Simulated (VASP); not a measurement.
**Geometry relaxation, with input and output: AlSiCN (part 2 of 5)**

Continued. System: AlSiCN (interface cell, 16 atoms in the cell). Method: Kohn-Sham DFT of a periodic cell, LDA, VASP PAW LDA potentials, recommended, no spin polarisation (VASP 6.6.1); cutoff 220 eV, 3×2×1 k-mesh, Gaussian smearing of 0.05 eV. 

Geometry of the input (Å; fractional positions):
```
3.1023  0.0000  0.0000
0.0000  5.0257  0.0000
0.0000  0.0000  10.7470
Al 0.0000  0.0000  0.1685
Al 0.5000  0.0000  0.4213
Al 0.5000  0.5000  0.0843
Al 0.0000  0.5000  0.3370
N  0.0000  0.6220  0.1685
N  0.5000  0.6220  0.4213
N  0.5000  0.1220  0.0843
N  0.0000  0.1220  0.3370
Si 0.0000  0.0000  0.6704
Si 0.5000  0.0000  0.9176
Si 0.5000  0.5000  0.5880
Si 0.0000  0.5000  0.8352
C  0.0000  0.6220  0.6704
C  0.5000  0.6220  0.9176
C  0.5000  0.1220  0.5880
C  0.0000  0.1220  0.8352
```

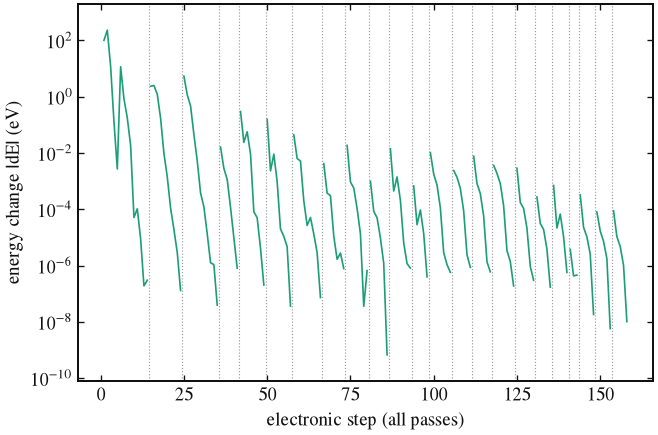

*Convergence of the self-consistent field: energy change |dE| against the electronic step. Each stretch between dotted lines is the SCF of one geometry step of a relaxation.*

The 23 ionic steps take 3 to 14 electronic steps each. The density is held fixed in the first few steps, and dE rises again when its update begins.

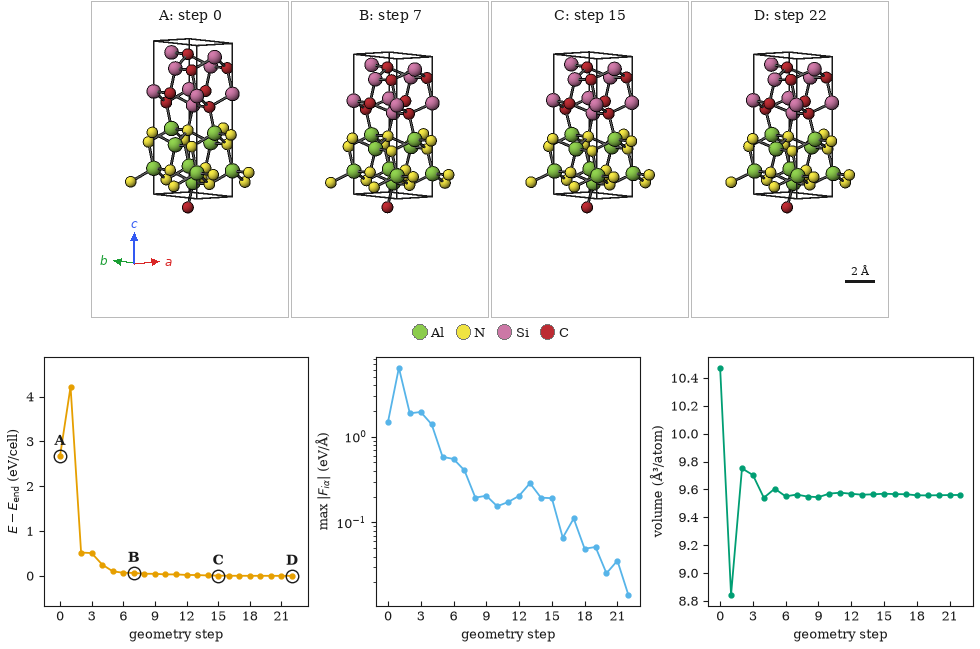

*Frames of the relaxation (ball-and-stick view of the cell of the calculation, with bonded neighbours outside it, seen at an oblique angle) above the curves, on which the letters mark them (steps are counted from 0).*

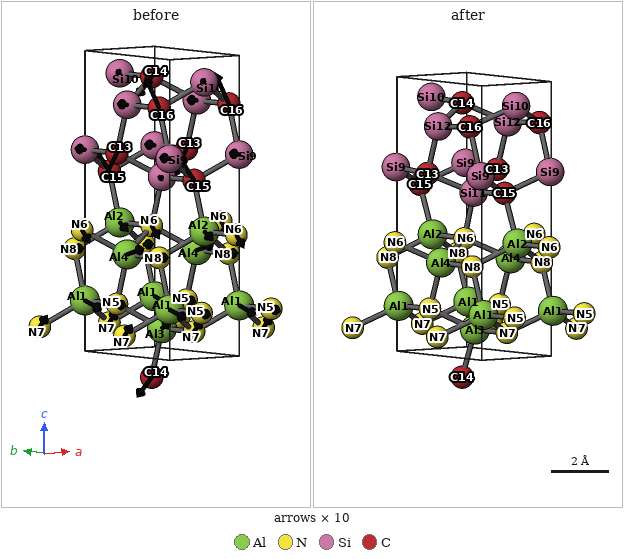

*Before (left) and after (right) the relaxation, at one scale (ball-and-stick view of the cell of the calculation, with bonded neighbours outside it, seen at an oblique angle). The black arrows give the displacements (without the part carried along by the change of the cell), magnified 10 times.*

Over 22 geometry steps the energy falls by 2.675 eV per cell of the calculation. Largest force component: 1.5 eV/Å at the start, 0.014 eV/Å at the end. The largest moves relative to the cell, 0.14 Å, are those of C13 and C16. Largest moves by element: C 0.14 Å, Al 0.11 Å, N 0.07 Å, Si 0.06 Å. The drawn cell changes as follows: a stays at 3.102 Å, b stays at 5.026 Å, c 10.747 → 9.811 Å (−8.7 %); the volume changes by −8.7 %. Distances before and after: N6–Si11 1.893 → 1.757 Å, Al1–N8 1.912 → 1.811 Å, Si10–C14 1.900 → 1.833 Å, Si12–C14 1.888 → 1.830 Å. Among the angles that change: Al2–C15–Si9 109.8° → 103.1°, N5–Al4–N6 110.4° → 104.3°, Si9–C16–Si10 109.7° → 103.7°. (Atoms are counted from 1 in the order of the input.)

### Parts of OUTCAR
```
EDIFF = 1E-6
   EDIFFG = -0.02
   ENCUT = 220
   IBRION = 2
   ISIF = 3
   ISMEAR = 0
   LASPH = T
   LREAL = F
   NELM = 100
   NSW = 60
   PREC = Accurate

 ion  position               nearest neighbor table
   1  0.000  0.000  0.169-   7 1.90   7 1.90   5 1.90   8 1.91   3 3.09   3 3.09   3 3.09   3 3.09
                             4 3.10   4 3.10  10 3.11  10 3.11   2 3.13   2 3.13
   2  0.500  0.000  0.421-  15 1.89   8 1.90   8 1.90   6 1.90  11 3.09  11 3.09   4 3.09   4 3.09
                             4 3.09   4 3.09   9 3.09   9 3.09   1 3.13   1 3.13
   3  0.500  0.500  0.084-  14 1.89   5 1.90   5 1.90   7 1.90  10 3.09  10 3.09   1 3.09   1 3.09
                             1 3.09   1 3.09  12 3.09  12 3.09   4 3.13   4 3.13
   4  0.000  0.500  0.337-   6 1.90   6 1.90   8 1.90   5 1.91   2 3.09   2 3.09   2 3.09   2 3.09
                             1 3.10   1 3.10  11 3.11  11 3.11   3 3.13   3 3.13
   5  0.000  0.622  0.169-   3 1.90   3 1.90   1 1.90   4 1.91
   6  0.500  0.622  0.421-  11 1.89   4 1.90   4 1.90   2 1.90
   7  0.500  0.122  0.084-  10 1.89   1 1.90   1 1.90   3 1.90
   8  0.000  0.122  0.337-   2 1.90   2 1.90   4 1.90   1 1.91
   9  0.000  0.000  0.670-  16 1.87  15 1.89  15 1.89  13 1.90  12 3.07  12 3.07  10 3.08  10 3.08
                            11 3.08  11 3.08  11 3.08  11 3.08   2 3.09   2 3.09
  10  0.500  0.000  0.918-  16 1.89  16 1.89   7 1.89  14 1.90   9 3.08   9 3.08  12 3.08  12 3.08
                            12 3.08  12 3.08   3 3.09   3 3.09   1 3.11   1 3.11
  11  0.500  0.500  0.588-  13 1.89  13 1.89   6 1.89  15 1.90  12 3.08  12 3.08   9 3.08   9 3.08
                             9 3.08   9 3.08   2 3.09   2 3.09   4 3.11   4 3.11
  12  0.000  0.500  0.835-  13 1.87  14 1.89  14 1.89  16 1.90   9 3.07   9 3.07  11 3.08  11 3.08
                            10 3.08  10 3.08  10 3.08  10 3.08   3 3.09   3 3.09
  13  0.000  0.622  0.670-  12 1.87  11 1.89  11 1.89   9 1.90
  14  0.500  0.622  0.918-  12 1.89  12 1.89   3 1.89  10 1.90
  15  0.500  0.122  0.588-   9 1.89   9 1.89   2 1.89  11 1.90
  16  0.000  0.122  0.835-   9 1.87  10 1.89  10 1.89  12 1.90

  LATTYP: Found a simple orthorhombic cell.
 ALAT       =     3.1022835425
 B/A-ratio  =     1.6200000000
 C/A-ratio  =     3.4642187456

  Lattice vectors:

 A1 = (   3.1022835425,   0.0000000000,   0.0000000000)
 A2 = (   0.0000000000,   5.0256993388,   0.0000000000)
 A3 = (   0.0000000000,   0.0000000000,  10.7469888022)

Analysis of symmetry for initial positions (statically):
=====================================================================
 Subroutine PRICEL returns:
 Original cell was already a primitive cell.

 Routine SETGRP: Setting up the symmetry group for a
 simple orthorhombic supercell.

 Subroutine GETGRP returns: Found  4 space group operations
 (whereof  2 operations were pure point group operations)
 out of a pool of  8 trial point group operations.

The static configuration has the point symmetry C_1h.
 The point group associated with its full space group is C_2v.

Analysis of symmetry for dynamics (positions and initial velocities):
=====================================================================
 Subroutine PRICEL returns:
 Original cell was already a primitive cell.

 Routine SETGRP: Setting up the symmetry group for a
 simple orthorhombic supercell.

 Subroutine GETGRP returns: Found  4 space group operations
 (whereof  2 operations were pure point group operations)
 out of a pool of  8 trial point group operations.

The dynamic configuration has the point symmetry C_1h.
 The point group associated with its full space group is C_2v.

 Subroutine INISYM returns: Found  4 space group operations
 (whereof  2 operations are pure point group operations),
 and found     1 'primitive' translations

----------------------------------------------------------------------------------------

                                     Primitive cell

  volume of cell :     167.5579

  direct lattice vectors                    reciprocal lattice vectors
     3.102283542  0.000000000  0.000000000     0.322343199  0.000000000  0.000000000
     0.000000000  5.025699339  0.000000000     0.000000000  0.198977283  0.000000000
     0.000000000  0.000000000 10.746988802     0.000000000  0.000000000  0.093049320

  length of vectors
     3.102283542  5.025699339 10.746988802     0.322343199  0.198977283  0.093049320

  position of ions in fractional coordinates (direct lattice)
     0.000000000  0.000000000  0.168522376
     0.500000000  0.000000000  0.421305941
     0.500000000  0.500000000  0.084261188
     0.000000000  0.500000000  0.337044752
     0.000000000  0.622000000  0.168522376
     0.500000000  0.622000000  0.421305941
     0.500000000  0.122000000  0.084261188
     0.000000000  0.122000000  0.337044752
     0.000000000  0.000000000  0.670378086
     0.500000000  0.000000000  0.917594521
     0.500000000  0.500000000  0.587972607
     0.000000000  0.500000000  0.835189043
     0.000000000  0.622000000  0.670378086
     0.500000000  0.622000000  0.917594521
     0.500000000  0.122000000  0.587972607
     0.000000000  0.122000000  0.835189043

  ion indices of the primitive-cell ions
   primitive index   ion index
                 1           1
                 2           2
                 3           3
                 4           4
                 5           5
                 6           6
                 7           7
                 8           8
                 9           9
                10          10
                11          11
                12          12
                13          13
                14          14
                15          15
                16          16

----------------------------------------------------------------------------------------

 KPOINTS: k-points

Automatic generation of k-mesh.
 Grid dimensions read from file:
 generate k-points for:    3    2    1

 Generating k-lattice:

  Cartesian coordinates                     Fractional coordinates (reciprocal lattice)
     0.107447733  0.000000000  0.000000000     0.333333333  0.000000000  0.000000000
     0.000000000  0.099488642  0.000000000     0.000000000  0.500000000  0.000000000
     0.000000000  0.000000000  0.093049320     0.000000000  0.000000000  1.000000000

  Length of vectors
     0.107447733  0.099488642  0.093049320

  Shift w.r.t. Gamma in fractional coordinates (k-lattice)
     0.000000000  0.000000000  0.000000000

 Subroutine IBZKPT returns following result:
 ===========================================

 Found      4 irreducible k-points:

 Following reciprocal coordinates:
            Coordinates               Weight
  0.000000  0.000000  0.000000      1.000000
  0.333333  0.000000  0.000000      2.000000
  0.000000  0.500000  0.000000      1.000000
  0.333333  0.500000  0.000000      2.000000
   k-points           NKPTS =      4   k-points in BZ     NKDIM =      4   number of bands    NBANDS=     44
   number of dos      NEDOS =    301   number of ions     NIONS =     16
   total plane-waves  NPLWV =  20736
   dimension x,y,z NGX =    16 NGY =   24 NGZ =   54
   dimension x,y,z NGXF=    32 NGYF=   48 NGZF=  108
   ions per type =               4   4   4   4
   NGX,Y,Z   is equivalent  to a cutoff of   8.57,  7.94,  8.35 a.u.
   NGXF,Y,Z  is equivalent  to a cutoff of  17.15, 15.88, 16.71 a.u.
 SYSTEM =  unknown system
   PREC   = accura    normal or accurate (medium, high low for compatibility)
   ISTART =      0    job   : 0-new  1-cont  2-samecut
   ICHARG =      2    charge: 1-file 2-atom 10-const
   ISPIN  =      1    spin polarized calculation?
   LNONCOLLINEAR =      F non collinear calculations
   LSORBIT =      F    spin-orbit coupling
   LASPH  =      T    aspherical Exc in radial PAW
   ENCUT  =  220.0 eV  16.17 Ry    4.02 a.u.   3.75  6.08 13.00*2*pi/ulx,y,z
   NELM   =    100;   NELMIN=  2; NELMDL= -5     # of ELM steps
   EDIFF  = 0.1E-05   stopping-criterion for ELM
   LREAL  =      F    real-space projection
   EDIFFG = -.2E-01   stopping-criterion for IOM
   NSW    =     60    number of steps for IOM
   IBRION =      2    ionic relax: 0-MD 1-quasi-New 2-CG
   NFREE  =      1    steps in history (QN), initial steepest desc. (CG)
   ISIF   =      3    stress and relaxation
   ISYM   =      2    0-nonsym 1-usesym 2-fastsym
   POTIM  = 0.5000    time-step for ionic-motion
   TEBEG  =    0.0;   TEEND  =   0.0 temperature during run
   PSTRESS=    0.0 pullay stress
   NELECT =      64.0000    total number of electrons
   NUPDOWN=      -1.0000    fix difference up-down
   EMIN   =  10.00;   EMAX   =-10.00  energy-range for DOS
   EFERMI =   0.00;   METHOD = LEGACY
   ISMEAR =     0;   SIGMA  =   0.05  broadening in eV -4-tet -1-fermi 0-gaus
   EFERMI_NEDOS =   21; number of points for ismear=-14 and -15
   IALGO  =     38    algorithm
   IMIX   =      4    mixing-type and parameters
     AMIX     =   0.40;   BMIX     =  1.00
     AMIX_MAG =   1.60;   BMIX_MAG =  1.00
  volume/ion in A,a.u.               =      10.47        70.67
  Fermi-wavevector in a.u.,A,eV,Ry     =   1.187809  2.244633 19.196322  1.410890
  Thomas-Fermi vector in A             =   2.323952
   LORBIT       =      0    0 simple, 1 ext, 2 COOP (PROOUT), +10 PAW based schemes
   GGA     = CA    functional components
   LHFCALC =     F    Hartree Fock is set to
   AEXX    =    0.0000 exact exchange contribution
   IVDW    =     0    specifies the selected vdW correction
   LEPSILON=     F    determine dielectric tensor
   LRPA    =     F    only Hartree local field effects (RPA)
 conjugate gradient relaxation of ions
 non-spin polarized calculation
 Gauss-broadening in eV      SIGMA  =   0.05
  energy-cutoff  :      220.00
  volume of cell :      167.56
 maximum number of plane-waves:      1264
 NGX is ok and might be reduce to    16
   NGX =  7   NGY = 13   NGZ = 25

--------------------------------------- Ionic step        1  -------------------------------------------

 number of electron      63.9999988 magnetization

 Free energy of the ion-electron system (eV)
  ---------------------------------------------------
  ext. energy  EPLUGINS =         0.00000000
  ---------------------------------------------------
  free energy    TOTEN  =      -130.53577857 eV

  energy without entropy =     -130.53577857  energy(sigma->0) =     -130.53577857

------------------------ aborting loop because EDIFF is reached ----------------------------------------

  FORCE on cell =-STRESS in cart. coord.  units (eV):
  Direction    XX          YY          ZZ          XY          YZ          ZX
  --------------------------------------------------------------------------------------
  -------------------------------------------------------------------------------------
  Total      -50.0183365    -49.3993926    -51.5533875      0.0000000      0.0000000      0.0000000
  in kB     -478.2720891   -472.3537878   -492.9501477      0.0000000      0.0000000      0.0000000
  external PRESSURE =    -481.1920082 kB  Pullay stress =       0.0000000 kB

 VOLUME and BASIS-vectors are now :
 -----------------------------------------------------------------------------
  energy-cutoff  :      220.00
  volume of cell :      167.56
      direct lattice vectors                 reciprocal lattice vectors
     3.102283542  0.000000000  0.000000000     0.322343199  0.000000000  0.000000000
     0.000000000  5.025699339  0.000000000     0.000000000  0.198977283  0.000000000
     0.000000000  0.000000000 10.746988802     0.000000000  0.000000000  0.093049320

 POSITION                                       TOTAL-FORCE (eV/Angst)
 -----------------------------------------------------------------------------------
      0.00000      0.00000      1.81111         0.000000     -0.085804      0.278859
      1.55114      0.00000      4.52777         0.000000      0.133836     -0.858212
      1.55114      2.51285      0.90555         0.000000      0.133836      0.858212
      0.00000      2.51285      3.62222         0.000000     -0.085804     -0.278859
      0.00000      3.12598      1.81111         0.000000     -0.199408      0.718804
      1.55114      3.12598      4.52777         0.000000     -0.682446      0.974622
      1.55114      0.61314      0.90555         0.000000     -0.682446     -0.974622
      0.00000      0.61314      3.62222         0.000000     -0.199408     -0.718804
      0.00000      0.00000      7.20455         0.000000      0.226976     -0.558014
      1.55114      0.00000      9.86138         0.000000     -0.268817      0.441448
      1.55114      2.51285      6.31894         0.000000     -0.268817     -0.441448
      0.00000      2.51285      8.97577         0.000000      0.226976      0.558014
      0.00000      3.12598      7.20455         0.000000      0.161014     -1.052165
      1.55114      3.12598      9.86138         0.000000      0.714649     -1.479823
      1.55114      0.61314      6.31894         0.000000      0.714649      1.479823
      0.00000      0.61314      8.97577         0.000000      0.161014      1.052165
 -----------------------------------------------------------------------------------
    total drift:                                0.000000     -0.002825     -0.000097

  FREE ENERGIE OF THE ION-ELECTRON SYSTEM (eV)
  ---------------------------------------------------
  free  energy   TOTEN  =      -130.5357785739 eV

  energy  without entropy=     -130.5357785739  energy(sigma->0) =     -130.53577857

--------------------------------------- Ionic step        2  -------------------------------------------

 number of electron      63.9999961 magnetization

------------------------ aborting loop because EDIFF is reached ----------------------------------------
```

(Continued in part 3 of 5.)

The LDA cell relaxation behind this (16 atoms in its input) took 24 s of wall time on 8 MPI ranks of Intel Xeon Platinum 8488C (Sapphire Rapids). Launch command: `mpirun -np 8 vasp_std > vasp.out`. The host was shared with other jobs.

Follow-up:

A setting needs another look in the VASP run above. ENCUT = 220 eV lies below the default cutoff (ENMAX) of the N potential. An incomplete basis shows most in the stress, where it acts as a false pressure (Pulay stress), and so also in a relaxed cell. The usual choice for stresses is about 1.3 times the largest ENMAX.

The run was repeated with this line in the INCAR, and nothing else changed:

```
ENCUT = 520
```

|  | first run | second run |
| --- | --- | --- |
| relaxed volume per atom (Å³) | 9.56 | 10.31 |
| relaxed length of the third cell vector (Å) | 9.811 | 10.578 |
| gap on the k mesh (eV) | 2.71 | 2.82 |

With the change the relaxed volume per atom grows by 0.75 Å³ (7.8 %) and the gap rises by 0.11 eV. As far as this setting goes, the second run's values are the better ones. The other settings and the input cell are as before, and weren't tested. The table's cell vectors are those of the input file, which needn't be the axes named or drawn above. Both runs hold part of the cell fixed (LATTICE_CONSTRAINTS).

Both runs used VASP 6.6.1, the later one in a build with local bug fixes that don't change this comparison. The second took 142 s on one core of an Intel Xeon 6975P-C, on a shared host.
